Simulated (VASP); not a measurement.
# GW on Te2Mo

How does the gap of Te2Mo change from the starting functional to GW? The cell has space group P6_3/mmc. The start is a cell from a database of measured crystal structures.

Method: PBE, no spin polarisation; plane waves and PAW (Te_GW, Mo_sv_GW), in the first sound run; inputs show where later runs differ, in VASP 6.6.1.

### 1. Starting point

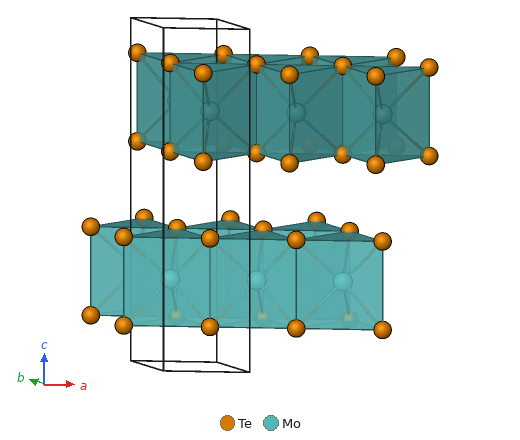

The starting structure, seen slightly off an axis (tellurium orange, molybdenum teal). 3×2×1 cells are drawn. Some periodic images of atoms are drawn too.

### 2. Empty bands

ALGO = Exact makes the empty bands from the converged ground state in one step. LOPTICS writes the k-derivatives of the orbitals (WAVEDER), which give the long-wavelength limit of the screening.

Input file INCAR:

```
SYSTEM = Te2Mo
PREC = Accurate
ENCUT = 370
ISMEAR = 0
SIGMA = 0.01
LREAL = .FALSE.
GGA = PE
NBANDS = 248
LASPH = .TRUE.
ALGO = Exact
NELM = 1
LWAVE = .TRUE.
LCHARG = .FALSE.
LOPTICS = .TRUE.
NEDOS = 1000
CSHIFT = 0.1
```

Input file POSCAR:

```
Te2Mo
1.0
    3.5182000000      0.0000000000      0.0000000000
   -1.7591000000      3.0468505756      0.0000000000
    0.0000000000      0.0000000000     13.9736000000
Te Mo
4 2
Direct
    0.3333333333      0.6666666667      0.6210000000
    0.6666666667      0.3333333333      0.1210000000
    0.3333333333      0.6666666667      0.8790000000
    0.6666666667      0.3333333333      0.3790000000
    0.3333333333      0.6666666667      0.2500000000
    0.6666666667      0.3333333333      0.7500000000
```

Input file KPOINTS:

```
Automatic mesh
0
Gamma
6 6 1
0 0 0
```

The projector-augmented-wave data sets are Te_GW and Mo_sv_GW (PBE family, release 64).

Run with:

```
> mpirun -np 8 vasp_std
```

Log:

```text
[banner, memory and clock lines left out]
running    8 mpi-ranks, on    1 nodes
 distrk:  each k-point on    8 cores,    1 groups
 distr:  one band on    1 cores,    8 groups

 POSCAR found type information on POSCAR TeMo
 POSCAR found :  2 types and       6 ions
|                                                                             |
|           W    W    AA    RRRRR   N    N  II  N    N   GGGG   !!!           |
|           W    W   A  A   R    R  NN   N  II  NN   N  G    G  !!!           |
|           W    W  A    A  R    R  N N  N  II  N N  N  G       !!!           |
|           W WW W  AAAAAA  RRRRR   N  N N  II  N  N N  G  GGG   !            |
|           WW  WW  A    A  R   R   N   NN  II  N   NN  G    G                |
|           W    W  A    A  R    R  N    N  II  N    N   GGGG   !!!           |
|                                                                             |
|     For optimal performance we recommend to set                             |
|       NCORE = 2 up to number-of-cores-per-socket                            |
|     NCORE specifies how many cores store one orbital (NPAR=cpu/NCORE).      |
|     This setting can greatly improve the performance of VASP for DFT.       |
|     The default, NCORE=1 might be grossly inefficient on modern             |
|     multi-core architectures or massively parallel machines. Do your [...]  |
|     Unfortunately you need to use the default for GW and RPA                |
|     calculations (for HF NCORE is supported but not extensively tested      |
|     yet).                                                                   |
|                                                                             |

 LDA part: xc-table for (Slater+PW92), standard interpolation
 found WAVECAR, reading the header
  number of bands has changed, file:    32 present:   248
  trying to continue reading WAVECAR, but it might fail
 POSCAR, INCAR and KPOINTS ok, starting setup
 FFT: planning ... GRIDC
 FFT: planning ... GRID_SOFT
 FFT: planning ... GRID
 reading WAVECAR
 random initialization beyond band           32
 the WAVECAR file was read successfully
 initial charge from wavefunction
 entering main loop
       N       E                     dE             d eps       ncg     rms          rms(c)
DIA:   1    -0.375274452408E+02   -0.37527E+02    0.00000E+00     0   0.000E+00
   1 F= -.37527445E+02 E0= -.37527445E+02  d E =-.984264E-82
 writing wavefunctions
 optical routines
 imaginary and real dielectric function
 recalculating local potential from charge density
 direction            1
 direction            2
 direction            3
```

It took 31 s on 8 MPI ranks of Intel Xeon Platinum 8488C (Sapphire Rapids), shared host; peak memory 2.4 GiB; 3.6 min of CPU time.

Lines that name or quote the potential files are left out of all logs, and their timing lines are given in words.

From OUTCAR (step 2):

```text
ion  position               nearest neighbor table
   1  0.333  0.667  0.621-   6 2.72   6 2.72   6 2.72   3 3.61
   2  0.667  0.333  0.121-   5 2.72   5 2.72   5 2.72   4 3.61
   3  0.333  0.667  0.879-   6 2.72   6 2.72   6 2.72   1 3.61
   4  0.667  0.333  0.379-   5 2.72   5 2.72   5 2.72   2 3.61
   5  0.333  0.667  0.250-   2 2.72   4 2.72   2 2.72   4 2.72   2 2.72   4 2.72
   6  0.667  0.333  0.750-   1 2.72   3 2.72   1 2.72   3 2.72   1 2.72   3 2.72

  LATTYP: Found a hexagonal cell.
 ALAT       =     3.5182000000
 C/A-ratio  =     3.9718037633

 Subroutine GETGRP returns: Found 24 space group operations
 (whereof 12 operations were pure point group operations)

The static configuration has the point symmetry D_3d.
 The point group associated with its full space group is D_6h.

 Found      7 irreducible k-points:

   k-points           NKPTS =      7   k-points in BZ     NKDIM =      7   number of bands    NBANDS=    248

   dimension x,y,z NGX =    24 NGY =   24 NGZ =   90
   dimension x,y,z NGXF=    48 NGYF=   48 NGZF=  180

   ENCUT  =  370.0 eV  27.19 Ry    5.21 a.u.   5.52  5.52 21.92*2*pi/ulx,y,z

   NELECT =      52.0000    total number of electrons

 k-points in reciprocal lattice and weights: Automatic mesh
   0.00000000  0.00000000  0.00000000       0.028
   0.16666667  0.00000000  0.00000000       0.167
   0.33333333  0.00000000  0.00000000       0.167
   0.50000000  0.00000000  0.00000000       0.083
   0.16666667  0.16666667  0.00000000       0.167
   0.33333333  0.16666667  0.00000000       0.333
   0.33333333  0.33333333  0.00000000       0.056

 average (electrostatic) potential at core
       1 -86.2146       2 -86.2146       3 -86.2146       4 -86.2146       5 -98.5918
       6 -98.5918

 E-fermi :   8.2615

 k-point     1 :       0.0000    0.0000    0.0000
  band No.  band energies     occupation
    ...
     22       7.0685      2.00000
     23       7.1036      2.00000
     24       7.1036      2.00000
     25       7.8056      2.00000
     26       8.1273      2.00000
     27      11.0283      0.00000
     28      11.0283      0.00000
     29      11.1605      0.00000
     30      11.1605      0.00000
     31      11.2559      0.00000
    ...

 k-point     2 :       0.1667    0.0000    0.0000
  band No.  band energies     occupation
    ...
     22       6.6663      2.00000
     23       6.8946      2.00000
     24       7.1298      2.00000
     25       7.6813      2.00000
     26       7.8507      2.00000
     27       9.9289      0.00000
     28      10.1940      0.00000
     29      10.2218      0.00000
     30      10.4596      0.00000
     31      10.5128      0.00000
    ...

 k-point     3 :       0.3333    0.0000    0.0000
  band No.  band energies     occupation
    ...
     22       6.8207      2.00000
     23       6.8308      2.00000
     24       7.0527      2.00000
     25       7.2200      2.00000
     26       7.3648      2.00000
     27       9.2409      0.00000
     28       9.6185      0.00000
     29       9.8397      0.00000
     30       9.8520      0.00000
     31      10.2982      0.00000
    ...

  Total        2.2427309      2.2427309      3.3171610     -0.0000000      0.0000000      0.0000000
  in kB       23.9887582     23.9887582     35.4811053     -0.0000000      0.0000000      0.0000000
  external PRESSURE =      27.8195406 kB  Pullay stress =       0.0000000 kB

  energy-cutoff  :      370.00
  volume of cell :      149.79
      direct lattice vectors                 reciprocal lattice vectors
     3.518200000  0.000000000  0.000000000     0.284236257  0.164103880  0.000000000
    -1.759100000  3.046850576  0.000000000     0.000000000  0.328207759  0.000000000
     0.000000000  0.000000000 13.973600000     0.000000000  0.000000000  0.071563520

 POSITION                                       TOTAL-FORCE (eV/Angst)
 -----------------------------------------------------------------------------------
     -0.00000      2.03123      8.67761        -0.000000     -0.000000     -0.131377
      1.75910      1.01562      1.69081        -0.000000      0.000000     -0.131377
     -0.00000      2.03123     12.28279         0.000000     -0.000000      0.131377
      1.75910      1.01562      5.29599         0.000000      0.000000      0.131377
     -0.00000      2.03123      3.49340        -0.000000      0.000000     -0.000000
      1.75910      1.01562     10.48020         0.000000     -0.000000     -0.000000
 -----------------------------------------------------------------------------------
    total drift:                               -0.000001      0.000000     -0.000000

  FREE ENERGIE OF THE ION-ELECTRON SYSTEM (eV)
  ---------------------------------------------------
  free  energy   TOTEN  =       -37.5274452408 eV

  energy  without entropy=      -37.5274452408  energy(sigma->0) =      -37.52744524

 plasma frequency squared (from intraband transitions) (eV^2)
  --------------------------------------------------------------------------------------
       0.000       0.000      -0.000
       0.000       0.000      -0.000
      -0.000      -0.000       0.000

[... 3 further parts left out ...]
```

WAVECAR now holds 248 bands for 52 electrons. Its independent-particle dielectric tensor has xx, yy, zz = 21.7, 21.7, 17.0 on this mesh, which isn't tested for convergence in mesh or bands and lacks local fields.

### 3. G0W0, ENCUTGW 80, bands in the sums 248

This step: G0W0 on PBE, no spin polarisation; plane waves and PAW (Te_GW, Mo_sv_GW) (VASP 6.6.1).

One pass of GW corrects the levels to first order, with G and W from the starting orbitals.

Input file INCAR:

```
SYSTEM = Te2Mo
PREC = Accurate
ENCUT = 370
ISMEAR = 0
SIGMA = 0.01
LREAL = .FALSE.
GGA = PE
NBANDS = 248
LASPH = .TRUE.
ALGO = EVGW0
NELMGW = 1
ENCUTGW = 80
NOMEGA = 48
PRECFOCK = Fast
NBANDSGW = 40
LWAVE = .FALSE.
LCHARG = .FALSE.
```

POSCAR is that of step 2.

KPOINTS is that of step 2.

Run with:

```
> mpirun -np 8 vasp_std
```

Log:

```text
[banner, memory and clock lines left out]
running    8 mpi-ranks, on    1 nodes
 distrk:  each k-point on    8 cores,    1 groups
 distr:  one band on    1 cores,    8 groups

 POSCAR found type information on POSCAR TeMo
 POSCAR found :  2 types and       6 ions
 [... a notice as in an earlier step ...]

|                                                                             |
|           W    W    AA    RRRRR   N    N  II  N    N   GGGG   !!!           |
|           W    W   A  A   R    R  NN   N  II  NN   N  G    G  !!!           |
|           W    W  A    A  R    R  N N  N  II  N N  N  G       !!!           |
|           W WW W  AAAAAA  RRRRR   N  N N  II  N  N N  G  GGG   !            |
|           WW  WW  A    A  R   R   N   NN  II  N   NN  G    G                |
|           W    W  A    A  R    R  N    N  II  N    N   GGGG   !!!           |
|                                                                             |
|     The default for ENCUTGWSOFT is different in this version of VASP.       |
|     please manually set ENCUTGWSOFT =80 in the INCAR file.                  |
|                                                                             |

 LDA part: xc-table for (Slater+PW92), standard interpolation
 found WAVECAR, reading the header
 POSCAR, INCAR and KPOINTS ok, starting setup
 FFT: planning ... GRIDC
 FFT: planning ... GRID_SOFT
 FFT: planning ... GRID
 reading WAVECAR
 the WAVECAR file was read successfully
 initial charge from wavefunction
 available memory per node:     58.97 GB, setting MAXMEM to     60386

 The Fermi energy was updated, please check that it is located mid-gap
 values below the HOMO (VB) or above the LUMO (CB) will cause erroneous energies
 E-fermi :   8.5375

 calculate exact exchange contribution
 the WAVEDER file was read successfully
|                                                                             |
|           W    W    AA    RRRRR   N    N  II  N    N   GGGG   !!!           |
|           W    W   A  A   R    R  NN   N  II  NN   N  G    G  !!!           |
|           W    W  A    A  R    R  N N  N  II  N N  N  G       !!!           |
|           W WW W  AAAAAA  RRRRR   N  N N  II  N  N N  G  GGG   !            |
|           WW  WW  A    A  R   R   N   NN  II  N   NN  G    G                |
|           W    W  A    A  R    R  N    N  II  N    N   GGGG   !!!           |
|                                                                             |
|     Automatic setting of frequency mesh for GW failed. Frequency mesh       |
|     properly not suitable for determining QP energies. Consider             |
|     increasing number of kpoints.                                           |
|                                                                             |

energies w=
    0.000    0.000    0.896    0.000    1.788    0.000    2.673    0.000
    3.548    0.000    4.411    0.000    5.260    0.000    6.094    0.000
    6.912    0.000    7.716    0.000    8.505    0.000    9.282    0.000
   10.047    0.000   10.803    0.000   11.552    0.000   12.297    0.000
   13.039    0.000   13.783    0.000   14.531    0.000   15.287    0.000
   16.054    0.000   16.836    0.000   17.637    0.000   18.464    0.000
   19.320    0.000   20.213    0.000   21.150    0.000   22.139    0.000
   23.189    0.000   24.314    0.000   25.527    0.000   26.845    0.000
   28.289    0.000   29.887    0.000   31.673    0.000   33.689    0.000
   35.992    0.000   38.658    0.000   41.791    0.000   45.532    0.000
   50.091    0.000   55.774    0.000   63.062    0.000   72.746    0.000
   86.229    0.000  106.251    0.000  139.000    0.000  202.005    0.000
 responsefunction array rank=     272
 LDA part: xc-table for (Slater+PW92), standard interpolation

 min. memory requirement per mpi rank    243.8 MB, per node   1950.2 MB

 allocating   6 responsefunctions rank=   272
 shmem allocating  48 responsefunctions rank=   272
 response function shared by NCSHMEM nodes    1
 Doing            6  frequencies on each core in blocks of           48
NQ=   1    0.0000    0.0000    0.0000,
|.........|.........|.........|.........|.........|.........|.........|.........
 performed        554000 updates of chi_q(r,r)
[... 13 lines left out ...]
NQ=   5    0.1667    0.1667    0.0000,
|.........|.........|.........|.........|.........|.........|.........|.........
 performed       4336000 updates of chi_q(r,r)
 total number of BLAS operations       2168.13 Gflops
NQ=   6    0.3333    0.1667    0.0000,
|.........|.........|.........|.........|.........|.........|.........|.........
 performed       5465000 updates of chi_q(r,r)
 total number of BLAS operations       2680.11 Gflops
NQ=   7    0.3333    0.3333    0.0000,
|.........|.........|.........|.........|.........|.........|.........|.........
 performed       6118000 updates of chi_q(r,r)
 total number of BLAS operations       2981.32 Gflops
 resolving degeneracies of screened two electron integrals

 calculate QP shifts <psi_nk| G(iteration)W_0 |psi_nk>: iteration 1
 entering main loop
```

It took 3.5 min on 8 MPI ranks; peak memory 2.4 GiB.

OUTCAR, selected parts (step 3):

```text
 Found      7 irreducible k-points:

   k-points           NKPTS =      7   k-points in BZ     NKDIM =     36   number of bands    NBANDS=    248

   NELECT =      52.0000    total number of electrons

 E-fermi :   8.5375

 QP shifts <psi_nk| G(iteration)W_0 |psi_nk>: iteration 1
 for sc-GW calculations column KS-energies equals QP-energies in previous step
 and V_xc(KS)=  KS-energies - (<T + V_ion + V_H > + <T+V_H+V_ion>^1  + <V_x>^1)
 k-point   1 :       0.0000    0.0000    0.0000
  band No.  KS-energies  QP-energies   sigma(KS)   V_xc(KS)     V^pw_x(r,r')   Z            occupation Imag(sigma)
    ...
     23       7.1036       7.3498     -15.4203     -15.7494     -16.6593       0.7481       2.0000       0.2261
     24       7.1036       7.3498     -15.4203     -15.7494     -16.6593       0.7481       2.0000       0.2261
     25       7.8056       7.5701     -11.5414     -11.2391     -12.8467       0.7788       2.0000       0.2078
     26       8.1273       8.3832     -14.9840     -15.3273     -15.6014       0.7452       2.0000       0.1504
     27      11.0283      11.5395     -12.0865     -12.7504      -8.6068       0.7700       0.0000      -0.3130
     28      11.0283      11.5395     -12.0865     -12.7504      -8.6068       0.7700       0.0000      -0.3130
     29      11.1605      11.6656     -11.9857     -12.6405      -8.4355       0.7713       0.0000      -0.3240
     30      11.1605      11.6656     -11.9857     -12.6405      -8.4355       0.7713       0.0000      -0.3240
    ...

 k-point   2 :       0.1667    0.0000    0.0000
  band No.  KS-energies  QP-energies   sigma(KS)   V_xc(KS)     V^pw_x(r,r')   Z            occupation Imag(sigma)
    ...
     23       6.8946       6.8093     -12.8353     -12.7240     -14.2608       0.7663       2.0000       0.2387
     24       7.1298       7.3036     -14.6535     -14.8875     -15.8012       0.7430       2.0000       0.2362
     25       7.6813       7.8871     -14.6427     -14.9185     -15.5301       0.7462       2.0000       0.1881
     26       7.8507       7.6461     -11.5478     -11.2853     -12.7864       0.7795       2.0000       0.1982
     27       9.9289      10.4730     -12.8395     -13.5555      -9.3428       0.7600       0.0000      -0.2969
     28      10.1940      10.8319     -13.2267     -14.0614      -9.7733       0.7642       0.0000      -0.2761
     29      10.2218      10.7770     -13.2526     -13.9865      -9.6193       0.7565       0.0000      -0.3277
     30      10.4596      11.0782     -13.3246     -14.1360      -9.8161       0.7623       0.0000      -0.2892
    ...

 k-point   3 :       0.3333    0.0000    0.0000
  band No.  KS-energies  QP-energies   sigma(KS)   V_xc(KS)     V^pw_x(r,r')   Z            occupation Imag(sigma)
    ...
     23       6.8308       6.9316     -14.0304     -14.1651     -15.2950       0.7478       2.0000       0.2601
     24       7.0527       7.1742     -14.2014     -14.3641     -15.3858       0.7467       2.0000       0.2402
     25       7.2200       7.2293     -13.3798     -13.3919     -14.7168       0.7577       2.0000       0.2335
     26       7.3648       7.4276     -13.8037     -13.8867     -15.0592       0.7557       2.0000       0.2230
     27       9.2409       9.8734     -14.3699     -15.2220     -10.8562       0.7424       0.0000      -0.2775
     28       9.6185      10.2310     -14.3085     -15.1286     -10.9645       0.7468       0.0000      -0.2775
     29       9.8397      10.4883     -14.5889     -15.4608     -10.8511       0.7438       0.0000      -0.3248
     30       9.8520      10.4577     -14.1528     -14.9607     -10.7435       0.7497       0.0000      -0.2928
    ...

[... 8 parts as in an earlier step ...]

[... 4 further parts left out ...]
```

Numbers from this step:

| Property | Result |
| --- | --- |
| quasiparticle gap on the mesh | 1.077 eV |
| smallest direct quasiparticle gap on the mesh | 1.450 eV |
| gap of the starting orbitals on the mesh | 0.8204 eV |

GW takes the gap from 0.820 to 1.077 eV. Spin-orbit coupling is left out. The value holds for 248 bands, ENCUTGW = 80 eV and this mesh, and isn't shown to be converged in them. VASP warns that the automatic setting of its frequency mesh failed and advises more k points, so the value is in doubt.

### Rerun on a finer frequency grid

Before these numbers are used, one warning in the log of the run of step 3 needs an answer:

```text
|     Automatic setting of frequency mesh for GW failed. Frequency mesh       |
|     properly not suitable for determining QP energies. Consider             |
|     increasing number of kpoints.                                           |
```

With NOMEGA = 48 and the range left to VASP, the grid reaches 202 eV, and near 10 eV its points lie 0.77 eV apart. Its first step, 0.90 eV, is too large beside a starting gap of 0.82 eV. The warning suggests more k points, but the grid itself can be refined on the same mesh. Unless CSHIFT is set, fewer frequencies also mean a wider broadening of the response, and a wide broadening shifts the quasiparticle levels.

The cure is more frequencies, with the end of the grid's dense part (OMEGAMAX) set by hand. CSHIFT is fixed as well, or the broadening would change with every grid. After a fresh ground state and empty bands, the GW step runs with these changes:

```diff
-NOMEGA = 48
+NOMEGA = 384
+MAXMEM = 1400
+OMEGAMAX = 30
+CSHIFT = 0.2
```

MAXMEM only caps each rank's memory. Started by `mpirun -np 8 vasp_std`, it gives these band edges in OUTCAR:

```text
 k-point   1 :       0.0000    0.0000    0.0000
  band No.  KS-energies  QP-energies   sigma(KS)   V_xc(KS)     V^pw_x(r,r')   Z            occupation Imag(sigma)
    ...
     26       8.1273       8.4109     -14.9356     -15.3273     -15.6014       0.7240       2.0000       0.0207
    ...
 k-point   5 :       0.1667    0.1667    0.0000
  band No.  KS-energies  QP-energies   sigma(KS)   V_xc(KS)     V^pw_x(r,r')   Z            occupation Imag(sigma)
    ...
     27       8.9477       9.3543     -13.2555     -13.8101     -10.0100       0.7329       0.0000      -0.0391
```

All runs of the test:

| run | NOMEGA | OMEGAMAX (eV) | CSHIFT (eV) | spacing near 10 eV (eV) | grid warning | gap (eV) | wall time |
| --- | --- | --- | --- | --- | --- | --- | --- |
| first run | 48 | default | default | 0.77 | yes | 1.077 | 3.5 min |
| the same again | 48 | default | default | 0.77 | yes | 1.077 | 3.5 min |
| test | 192 | 30 | 0.4 | 0.30 | no | 0.956 | 3.9 min |
| test | 192 | 30 | 0.2 | 0.30 | no | 0.942 | 4.1 min |
| rerun | 384 | 30 | 0.2 | 0.15 | no | 0.943 | 4.4 min |

Doubling the grid from 192 to 384 points moves the gap by 1 meV, and the warning is gone. Halving the broadening from 0.4 to 0.2 eV moves it by 14 meV. The rerun is thus converged in the frequency integration to about 0.02 eV. The first run was on 8 MPI ranks of Intel Xeon Platinum 8488C (Sapphire Rapids), shared host. The new runs used another build of VASP 6.6.1, on 8 MPI ranks of AMD EPYC (Zen 4) in a virtual machine, shared host.

The quasiparticle gap on this mesh is 0.94 eV, not 1.08 eV: the first grid put it 0.13 eV (14 %) too high. The GW correction to the starting gap is +0.12 eV in place of +0.26 eV. The smallest direct gap goes from 1.45 to 1.31 eV. Anything else that rests on VASP's first quasiparticle levels still carries the first grid's error. The reruns keep the bands, response cutoff and k mesh of the first, so they say nothing about convergence in those.

(Part 1 of 3 ends here.)

[Lines on the potential files, build, host, timing and source positions are cut from VASP's logs without a mark.]

[Logs are printed without paths, hosts, clocks, repeated set-up lines and the standing remarks that a program may print on its own settings, such as how far it seeks lower states.]

[Hosts, paths, dates, database ids (printed as entryN), source tags and the programs' standing remarks are cut or masked in the printed files.]

[Pressures printed for these runs are not shown converged in the cutoff: they can be off by several GPa and have the wrong sign.]
